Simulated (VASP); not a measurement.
# Run report: ZnCd3Se3S, geometry relaxation (part 3 of 4)

ZnCd3Se3S (P1, 8 atoms in the cell); Kohn-Sham DFT of a periodic cell, PBE, VASP PAW PBE potentials, recommended, no spin polarisation (VASP 6.6.1); cutoff 520 eV, 3×3×3 k-mesh, Gaussian smearing of 0.05 eV. The structure was built on a prototype by a generator; it need not be a known phase.

Geometry of the input (Å; fractional positions):
```
4.2964  2.4756  3.4975
-4.1511  2.3910  3.3788
-0.0006  -4.9695  3.5113
Zn 0.9899  0.9881  0.9949
Cd 0.5121  0.9926  0.5116
Cd 0.9900  0.5025  0.5164
Cd 0.5001  0.5231  0.0087
Se 0.2362  0.7610  0.2423
Se 0.7565  0.2464  0.2384
Se 0.2271  0.2353  0.7574
S  0.7677  0.7557  0.7588
```

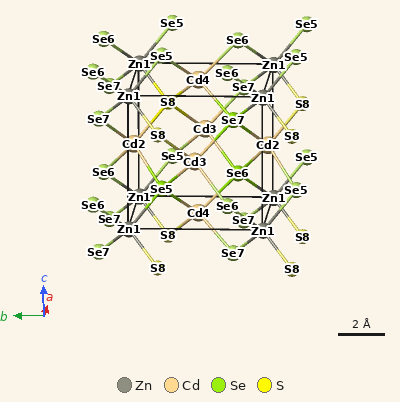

**Figure 1.** The geometry at step 4, counting from 0 (ball-and-stick view of the cell of the calculation, seen at an oblique angle; neighbours outside the cell are drawn fainter; atoms are numbered from 1 in the order of the input).

## Parts of OUTCAR, continued
```
  energy  without entropy=      -23.0868869445  energy(sigma->0) =      -23.08688694

--------------------------------------- Ionic step       13  -------------------------------------------

 number of electron      71.9999977 magnetization

 Free energy of the ion-electron system (eV)
  ---------------------------------------------------
  ext. energy  EPLUGINS =         0.00000000
  ---------------------------------------------------
  free energy    TOTEN  =       -23.08748351 eV

  energy without entropy =      -23.08748351  energy(sigma->0) =      -23.08748351

 E-fermi :   1.0880     XC(G=0):  -8.8313

 val. band max:        0.8235428139   @ k =   0.0000   0.0000   0.0000
 cond. band min:       1.5101616543   @ k =   0.0000   0.0000   0.0000
 fundamental gap:      0.6866188404
 Fermi energy:         1.0880149643

 k-point     1 :       0.0000    0.0000    0.0000
  band No.  band energies     occupation
      1     -11.6200      2.00000
      2     -11.0383      2.00000
      3     -11.0340      2.00000
      4     -11.0140      2.00000
      5      -6.9035      2.00000
      6      -6.9015      2.00000
      7      -6.8882      2.00000
      8      -6.7918      2.00000
      9      -6.7312      2.00000
     10      -6.7303      2.00000
     11      -6.7097      2.00000
     12      -6.6916      2.00000
     13      -6.6915      2.00000
     14      -6.6092      2.00000
     15      -6.6068      2.00000
     16      -6.5466      2.00000
     17      -6.4695      2.00000
     18      -6.4682      2.00000
     19      -6.4370      2.00000
     20      -5.1862      2.00000
     21      -5.1859      2.00000
     22      -5.1757      2.00000
     23      -5.1744      2.00000
     24      -5.1740      2.00000
     25      -3.6145      2.00000
     26      -3.0097      2.00000
     27      -3.0017      2.00000
     28      -1.1620      2.00000
     29      -1.0540      2.00000
     30      -1.0496      2.00000
     31      -0.8860      2.00000
     32      -0.8825      2.00000
     33      -0.8338      2.00000
     34       0.7821      2.00000
     35       0.7856      2.00000
     36       0.8235      2.00000
     37       1.5102      0.00000
     38       3.9991      0.00000
     39       4.0081      0.00000
     40       4.3036      0.00000
     41       4.4119      0.00000
     42       4.4152      0.00000
     43       4.8708      0.00000

 k-point     2 :       0.3333    0.0000    0.0000
  band No.  band energies     occupation
      1     -11.4885      2.00000
      2     -11.1702      2.00000
      3     -11.0348      2.00000
      4     -11.0216      2.00000
      5      -6.8797      2.00000
      6      -6.8739      2.00000
      7      -6.8618      2.00000
      8      -6.7745      2.00000
      9      -6.7713      2.00000
     10      -6.7526      2.00000
     11      -6.7347      2.00000
     12      -6.7281      2.00000
     13      -6.6541      2.00000
     14      -6.6358      2.00000
     15      -6.6094      2.00000
     16      -6.5735      2.00000
     17      -6.5639      2.00000
     18      -6.4222      2.00000
     19      -6.4089      2.00000
     20      -5.2693      2.00000
     21      -5.1709      2.00000
     22      -5.1643      2.00000
     23      -5.1606      2.00000
     24      -5.1589      2.00000
     25      -3.4149      2.00000
     26      -2.8918      2.00000
     27      -2.4173      2.00000
     28      -1.3793      2.00000
     29      -1.3012      2.00000
     30      -1.2960      2.00000
     31      -1.2183      2.00000
     32      -0.8016      2.00000
     33      -0.5896      2.00000
     34      -0.5660      2.00000
     35       0.2907      2.00000
     36       0.3562      2.00000
     37       3.3021      0.00000
     38       4.3534      0.00000
     39       4.6792      0.00000
     40       5.2271      0.00000
     41       5.3017      0.00000
     42       5.3534      0.00000
     43       5.5962      0.00000

 k-point     3 :       0.0000    0.3333   -0.0000
  band No.  band energies     occupation
      1     -11.4886      2.00000
      2     -11.1678      2.00000
      3     -11.0383      2.00000
      4     -11.0200      2.00000
      5      -6.8812      2.00000
      6      -6.8718      2.00000
      7      -6.8612      2.00000
      8      -6.7749      2.00000
      9      -6.7726      2.00000
     10      -6.7526      2.00000
     11      -6.7356      2.00000
     12      -6.7272      2.00000
     13      -6.6544      2.00000
     14      -6.6363      2.00000
     15      -6.6082      2.00000
     16      -6.5727      2.00000
     17      -6.5647      2.00000
     18      -6.4213      2.00000
     19      -6.4095      2.00000
     20      -5.2698      2.00000
     21      -5.1715      2.00000
     22      -5.1634      2.00000
     23      -5.1602      2.00000
     24      -5.1592      2.00000
     25      -3.4184      2.00000
     26      -2.8964      2.00000
     27      -2.4090      2.00000
     28      -1.3752      2.00000
     29      -1.3000      2.00000
     30      -1.2967      2.00000
     31      -1.2188      2.00000
     32      -0.8028      2.00000
     33      -0.5936      2.00000
     34      -0.5680      2.00000
     35       0.2911      2.00000
     36       0.3471      2.00000
     37       3.3031      0.00000
     38       4.3499      0.00000
     39       4.6657      0.00000
     40       5.2458      0.00000
     41       5.3010      0.00000
     42       5.3662      0.00000
     43       5.6081      0.00000

 k-point     4 :       0.3333    0.3333    0.0000
  band No.  band energies     occupation
      1     -11.3873      2.00000
      2     -11.1388      2.00000
      3     -11.1315      2.00000
      4     -11.0560      2.00000
      5      -6.8717      2.00000
      6      -6.8628      2.00000
      7      -6.8163      2.00000
      8      -6.8121      2.00000
      9      -6.7848      2.00000
     10      -6.7791      2.00000
     11      -6.7128      2.00000
     12      -6.6771      2.00000
     13      -6.6595      2.00000
     14      -6.6369      2.00000
     15      -6.6135      2.00000
     16      -6.5881      2.00000
     17      -6.5111      2.00000
     18      -6.4993      2.00000
     19      -6.4277      2.00000
     20      -5.2474      2.00000
     21      -5.2353      2.00000
     22      -5.1682      2.00000
     23      -5.1596      2.00000
     24      -5.1522      2.00000
     25      -3.2307      2.00000
     26      -2.7877      2.00000
     27      -2.6660      2.00000
     28      -1.8897      2.00000
     29      -1.6195      2.00000
     30      -1.2203      2.00000
     31      -1.0433      2.00000
     32      -0.6770      2.00000
     33      -0.4563      2.00000
     34      -0.2051      2.00000
     35      -0.1566      2.00000
     36       0.4974      2.00000
     37       3.7597      0.00000
     38       4.6450      0.00000
     39       4.9082      0.00000
     40       5.0841      0.00000
     41       5.6463      0.00000
     42       5.9267      0.00000
     43       6.2559      0.00000

 k-point     5 :      -0.3333    0.3333   -0.0000
  band No.  band energies     occupation
      1     -11.3877      2.00000
      2     -11.1543      2.00000
      3     -11.1121      2.00000
      4     -11.0593      2.00000
      5      -6.8687      2.00000
      6      -6.8571      2.00000
      7      -6.8199      2.00000
      8      -6.8164      2.00000
      9      -6.7855      2.00000
     10      -6.7767      2.00000
     11      -6.7116      2.00000
     12      -6.6789      2.00000
     13      -6.6633      2.00000
     14      -6.6351      2.00000
     15      -6.6109      2.00000
     16      -6.5864      2.00000
     17      -6.5230      2.00000
     18      -6.5010      2.00000
     19      -6.4194      2.00000
     20      -5.2545      2.00000
     21      -5.2262      2.00000
     22      -5.1700      2.00000
     23      -5.1589      2.00000
     24      -5.1511      2.00000
     25      -3.2382      2.00000
     26      -2.8490      2.00000
     27      -2.5931      2.00000
     28      -1.8352      2.00000
     29      -1.6823      2.00000
     30      -1.2514      2.00000
     31      -1.0033      2.00000
     32      -0.5332      2.00000
     33      -0.4889      2.00000
     34      -0.3509      2.00000
     35      -0.1860      2.00000
     36       0.5554      2.00000
     37       3.7495      0.00000
     38       4.6632      0.00000
     39       4.8890      0.00000
     40       5.1447      0.00000
     41       5.5374      0.00000
     42       6.0062      0.00000
     43       6.4472      0.00000

 [... the levels of 8 k-points are left out ...]

 k-point    14 :      -0.3333   -0.3333    0.3333
  band No.  band energies     occupation
      1     -11.3205      2.00000
      2     -11.1572      2.00000
      3     -11.1281      2.00000
      4     -11.0979      2.00000
      5      -6.8699      2.00000
      6      -6.8593      2.00000
      7      -6.8329      2.00000
      8      -6.8270      2.00000
      9      -6.8117      2.00000
     10      -6.7641      2.00000
     11      -6.6918      2.00000
     12      -6.6891      2.00000
     13      -6.6186      2.00000
     14      -6.6142      2.00000
     15      -6.6073      2.00000
     16      -6.5787      2.00000
     17      -6.4931      2.00000
     18      -6.4846      2.00000
     19      -6.4099      2.00000
     20      -5.2326      2.00000
     21      -5.1986      2.00000
     22      -5.1918      2.00000
     23      -5.1472      2.00000
     24      -5.1468      2.00000
     25      -3.4973      2.00000
     26      -3.2020      2.00000
     27      -3.0757      2.00000
     28      -2.6273      2.00000
     29      -0.8803      2.00000
     30      -0.7049      2.00000
     31      -0.6076      2.00000
     32      -0.3845      2.00000
     33      -0.2426      2.00000
     34      -0.1240      2.00000
     35       0.3163      2.00000
     36       0.3948      2.00000
     37       3.2697      0.00000
     38       4.0954      0.00000
     39       4.2331      0.00000
     40       4.3030      0.00000
     41       6.3370      0.00000
     42       6.5062      0.00000
     43       6.5833      0.00000

------------------------ aborting loop because EDIFF is reached ----------------------------------------

  FORCE on cell =-STRESS in cart. coord.  units (eV):
  Direction    XX          YY          ZZ          XY          YZ          ZX
  --------------------------------------------------------------------------------------
  -------------------------------------------------------------------------------------
  Total       -0.0164198     -0.0103478      0.0209986     -0.0083713      0.0108814     -0.0113366
  in kB       -0.1207101     -0.0760717      0.1543710     -0.0615415      0.0799946     -0.0833413
  external PRESSURE =      -0.0141369 kB  Pullay stress =       0.0000000 kB

 VOLUME and BASIS-vectors are now :
 -----------------------------------------------------------------------------
  energy-cutoff  :      520.00
  volume of cell :      217.94
      direct lattice vectors                 reciprocal lattice vectors
     4.265392039  2.461541572  3.467714786     0.117249689  0.067687275  0.096106252
    -4.256242930  2.461356559  3.459094847    -0.117447348  0.067720715  0.096392480
     0.003521932 -4.923113276  3.463033550    -0.000094415 -0.135422465  0.096245154

 POSITION                                       TOTAL-FORCE (eV/Angst)
 -----------------------------------------------------------------------------------
      0.00014     -0.01873     10.31335        -0.001317     -0.010761     -0.003302
     -2.07101      1.19311      6.97475        -0.006884     -0.013766     -0.002874
      2.10448      1.17278      6.94508        -0.018213      0.012157      0.016405
     -0.04596      2.48943      3.50364         0.014229      0.009640      0.004831
     -2.26274      1.25273      4.29979         0.004617      0.005528     -0.009732
      2.21425      1.28420      4.27801         0.013779     -0.013353      0.012185
      0.00440     -2.60735      4.29355         0.001624      0.000658     -0.018224
      0.00987     -0.02234      7.92246        -0.007836      0.009896      0.000711
 -----------------------------------------------------------------------------------
    total drift:                               -0.008051      0.005617     -0.014380

  FREE ENERGIE OF THE ION-ELECTRON SYSTEM (eV)
  ---------------------------------------------------
  free  energy   TOTEN  =       -23.0874835091 eV

  energy  without entropy=      -23.0874835091  energy(sigma->0) =      -23.08748351

 reached required accuracy - stopping structural energy minimisation
```

## CONTCAR
```
ZnCd3Se3S
   1.00000000000000
     4.2653920388161204    2.4615415724382941    3.4677147862669435
    -4.2562429304841087    2.4613565589421076    3.4590948471714014
     0.0035219318871028   -4.9231132756934395    3.4630335498251639
  Zn              Cd              Se              S
     1     3     3     1
Direct
     0.9899260207797955    0.9928444020817266    0.9951466927424975
     0.5082499477274433    0.9963469188415489    0.5099081566326292
     0.9935965429354111    0.5017091634914993    0.5094106383311031
     0.4998369006968930    0.5117086765310860    0.0000878182042631
     0.2327261650955317    0.7650563061356213    0.2443995784183597
     0.7576881201275566    0.2392768839922574    0.2376190866324909
     0.2366687431387232    0.2367769478353777    0.7663267306955335
     0.7610434694986407    0.7609931010908781    0.7655218283431279

  0.00000000E+00  0.00000000E+00  0.00000000E+00
  0.00000000E+00  0.00000000E+00  0.00000000E+00
  0.00000000E+00  0.00000000E+00  0.00000000E+00
  0.00000000E+00  0.00000000E+00  0.00000000E+00
  0.00000000E+00  0.00000000E+00  0.00000000E+00
  0.00000000E+00  0.00000000E+00  0.00000000E+00
  0.00000000E+00  0.00000000E+00  0.00000000E+00
  0.00000000E+00  0.00000000E+00  0.00000000E+00
```

## Trajectory as extended XYZ (Å, eV, eV/Å), 13 frames, from step=0 to step=12
```
8
Lattice="4.2964 2.4756 3.4975 -4.1511 2.3910 3.3788 -0.0006 -4.9695 3.5113" Properties=species:S:1:pos:R:3:forces:R:3 step=0 energy=-22.96465
Zn    0.1509   -0.1309   10.2943   -0.1258   0.0488   0.1107
Cd   -1.9204    1.0986    6.9412   -0.2127   0.0500  -0.0095
Cd    2.1672    1.0862    6.9734    0.1359   0.3970  -0.2206
Cd   -0.0227    2.4456    3.5473    0.3727   0.2499  -0.5291
Se   -2.1441    1.1999    4.2482   -0.4473  -0.2329   0.1443
Se    2.2275    1.2775    4.3155    0.2733  -0.0158  -0.1953
Se   -0.0016   -2.6391    4.2487    0.4798  -0.1471   0.5272
S     0.1609   -0.0631    7.9028   -0.4760  -0.3498   0.1723
8
Lattice="4.3400 2.4759 3.4772 -4.2165 2.3967 3.3840 -0.0079 -4.9864 3.5113" Properties=species:S:1:pos:R:3:forces:R:3 step=1 energy=-23.04568
Zn    0.1159   -0.1394   10.2847   -0.0878   0.0020   0.1149
Cd   -1.9772    1.0983    6.9355   -0.1281   0.0043   0.0318
Cd    2.1803    1.0999    6.9453    0.0810   0.1052  -0.0285
Cd   -0.0170    2.4607    3.5143    0.1223   0.0029  -0.2902
Se   -2.2073    1.1890    4.2544   -0.1133   0.0054  -0.0002
Se    2.2560    1.2744    4.2920    0.1597   0.0044  -0.1669
Se    0.0107   -2.6577    4.2707    0.1707   0.0002   0.3015
S     0.1161   -0.0883    7.8996   -0.2044  -0.1244   0.0377
8
Lattice="4.3559 2.4761 3.4698 -4.2404 2.3988 3.3859 -0.0106 -4.9926 3.5113" Properties=species:S:1:pos:R:3:forces:R:3 step=2 energy=-23.05253
Zn    0.1031   -0.1425   10.2812   -0.0769  -0.0145   0.1156
Cd   -1.9980    1.0981    6.9335   -0.1099  -0.0108   0.0434
Cd    2.1851    1.1049    6.9350    0.0770   0.0166   0.0328
Cd   -0.0148    2.4662    3.5023    0.0546  -0.0665  -0.2156
Se   -2.2304    1.1850    4.2567   -0.0215   0.0776  -0.0368
Se    2.2664    1.2732    4.2834    0.1226   0.0084  -0.1661
Se    0.0153   -2.6644    4.2787    0.0789   0.0416   0.2307
S     0.0997   -0.0975    7.8984   -0.1247  -0.0523  -0.0040
8
Lattice="4.3169 2.4671 3.4613 -4.2281 2.4135 3.3932 -0.0033 -4.9641 3.4862" Properties=species:S:1:pos:R:3:forces:R:3 step=3 energy=-23.07671
Zn    0.0786   -0.1086   10.2622   -0.0440   0.0108   0.0555
Cd   -2.0098    1.1227    6.9257   -0.0536   0.0126   0.0054
Cd    2.1617    1.1230    6.9168    0.0371   0.0069   0.0253
Cd   -0.0213    2.4686    3.4851    0.0345  -0.0360  -0.1036
Se   -2.2340    1.2027    4.2538    0.0022   0.0446  -0.0168
Se    2.2507    1.2770    4.2621    0.0589  -0.0183  -0.0672
Se    0.0236   -2.6408    4.2767    0.0041  -0.0056   0.1029
S     0.0734   -0.0777    7.8799   -0.0392  -0.0152  -0.0016
8
Lattice="4.2999 2.4633 3.4576 -4.2228 2.4199 3.3964 -0.0001 -4.9518 3.4753" Properties=species:S:1:pos:R:3:forces:R:3 step=4 energy=-23.08034
Zn    0.0680   -0.0939   10.2539   -0.0244   0.0230   0.0284
Cd   -2.0149    1.1334    6.9224   -0.0162   0.0227  -0.0119
Cd    2.1515    1.1308    6.9089    0.0190   0.0041   0.0223
Cd   -0.0240    2.4696    3.4776    0.0228  -0.0238  -0.0474
Se   -2.2356    1.2104    4.2525    0.0166   0.0370  -0.0132
Se    2.2439    1.2786    4.2529    0.0253  -0.0307  -0.0175
Se    0.0272   -2.6305    4.2758   -0.0421  -0.0279   0.0389
S     0.0621   -0.0691    7.8719   -0.0010  -0.0044   0.0006
8
Lattice="4.2941 2.4620 3.4563 -4.2210 2.4221 3.3975 0.0010 -4.9476 3.4716" Properties=species:S:1:pos:R:3:forces:R:3 step=5 energy=-23.08049
Zn    0.0644   -0.0889   10.2511   -0.0158   0.0276   0.0163
Cd   -2.0167    1.1371    6.9212   -0.0040   0.0306  -0.0183
Cd    2.1480    1.1335    6.9062    0.0105  -0.0008   0.0229
Cd   -0.0250    2.4700    3.4750    0.0169  -0.0175  -0.0226
Se   -2.2362    1.2131    4.2521    0.0312   0.0267  -0.0124
Se    2.2416    1.2792    4.2498    0.0115  -0.0298  -0.0002
Se    0.0285   -2.6269    4.2755   -0.0659  -0.0356   0.0126
S     0.0582   -0.0662    7.8691    0.0155  -0.0012   0.0017
8
Lattice="4.2841 2.4665 3.4702 -4.2321 2.4416 3.4264 0.0036 -4.9451 3.4741" Properties=species:S:1:pos:R:3:forces:R:3 step=6 energy=-23.08452
Zn    0.0437   -0.0611   10.2989    0.0072   0.0330  -0.0269
Cd   -2.0338    1.1619    6.9579   -0.0023   0.0296  -0.0385
Cd    2.1359    1.1503    6.9369   -0.0017   0.0229  -0.0061
Cd   -0.0329    2.4810    3.4910    0.0242   0.0059   0.0092
Se   -2.2461    1.2316    4.2772    0.0336  -0.0007   0.0054
Se    2.2351    1.2862    4.2649   -0.0169  -0.0472   0.0485
Se    0.0241   -2.6213    4.2929   -0.0653  -0.0314  -0.0047
S     0.0419   -0.0478    7.9041    0.0212  -0.0121   0.0131
8
Lattice="4.2812 2.4677 3.4742 -4.2353 2.4472 3.4347 0.0043 -4.9444 3.4748" Properties=species:S:1:pos:R:3:forces:R:3 step=7 energy=-23.08470
Zn    0.0378   -0.0531   10.3127    0.0104   0.0355  -0.0393
Cd   -2.0388    1.1690    6.9685    0.0012   0.0273  -0.0452
Cd    2.1324    1.1552    6.9458   -0.0045   0.0298  -0.0130
Cd   -0.0352    2.4842    3.4957    0.0245   0.0125   0.0138
Se   -2.2489    1.2370    4.2845    0.0360  -0.0048   0.0091
Se    2.2332    1.2882    4.2693   -0.0274  -0.0504   0.0697
Se    0.0228   -2.6197    4.2980   -0.0600  -0.0360  -0.0131
S     0.0373   -0.0425    7.9142    0.0199  -0.0139   0.0180
8
Lattice="4.2763 2.4639 3.4718 -4.2453 2.4511 3.4452 0.0036 -4.9345 3.4718" Properties=species:S:1:pos:R:3:forces:R:3 step=8 energy=-23.08632
Zn    0.0220   -0.0405   10.3162    0.0066   0.0060  -0.0275
Cd   -2.0524    1.1782    6.9733   -0.0071  -0.0122  -0.0289
Cd    2.1224    1.1605    6.9467   -0.0170   0.0126  -0.0006
Cd   -0.0405    2.4846    3.4989    0.0220   0.0072   0.0149
Se   -2.2557    1.2418    4.2915    0.0227   0.0042   0.0048
Se    2.2262    1.2849    4.2726   -0.0129  -0.0153   0.0514
Se    0.0145   -2.6149    4.2985   -0.0242  -0.0062  -0.0228
S     0.0258   -0.0363    7.9193    0.0098   0.0037   0.0086
```

(Continued in part 4 of 4.)

The PBE cell relaxation behind this (8 atoms in its input) took 5.3 min on one MPI rank of AMD EPYC 9R45 (Zen 5). Command: `mpirun -np 1 vasp_std > vasp.out`. The host was shared with other jobs, which can slow a run.

A closer look at the VASP input:

There is a warning in the output of the VASP run above:

```
You have a (more or less) 'small supercell' and for smaller cells
it is recommended to use the reciprocal-space projection scheme!
The real-space optimization is not efficient for small cells and it
is also less accurate ...
Therefore, set LREAL=.FALSE. in the INCAR file.
```

LREAL = Auto evaluates the projectors on a real-space grid. That approximation is meant to save time in large cells, and LREAL = .FALSE. avoids its error.

So the calculation was run again with this line in the INCAR, all else as before:

```
LREAL = .FALSE.
```

The warning no longer appears.

|  | first run | second run |
| --- | --- | --- |
| energy per atom, σ → 0 (eV) | -2.8859 | -2.8860 |
| relaxed volume per atom (Å³) | 27.24 | 27.25 |

Here the values hardly move, which could only be known by checking.

Both runs used VASP 6.6.1, the later one in a build with local bug fixes. The second took 8.8 min on one core of an Intel Xeon Platinum 8259CL, on a shared host.
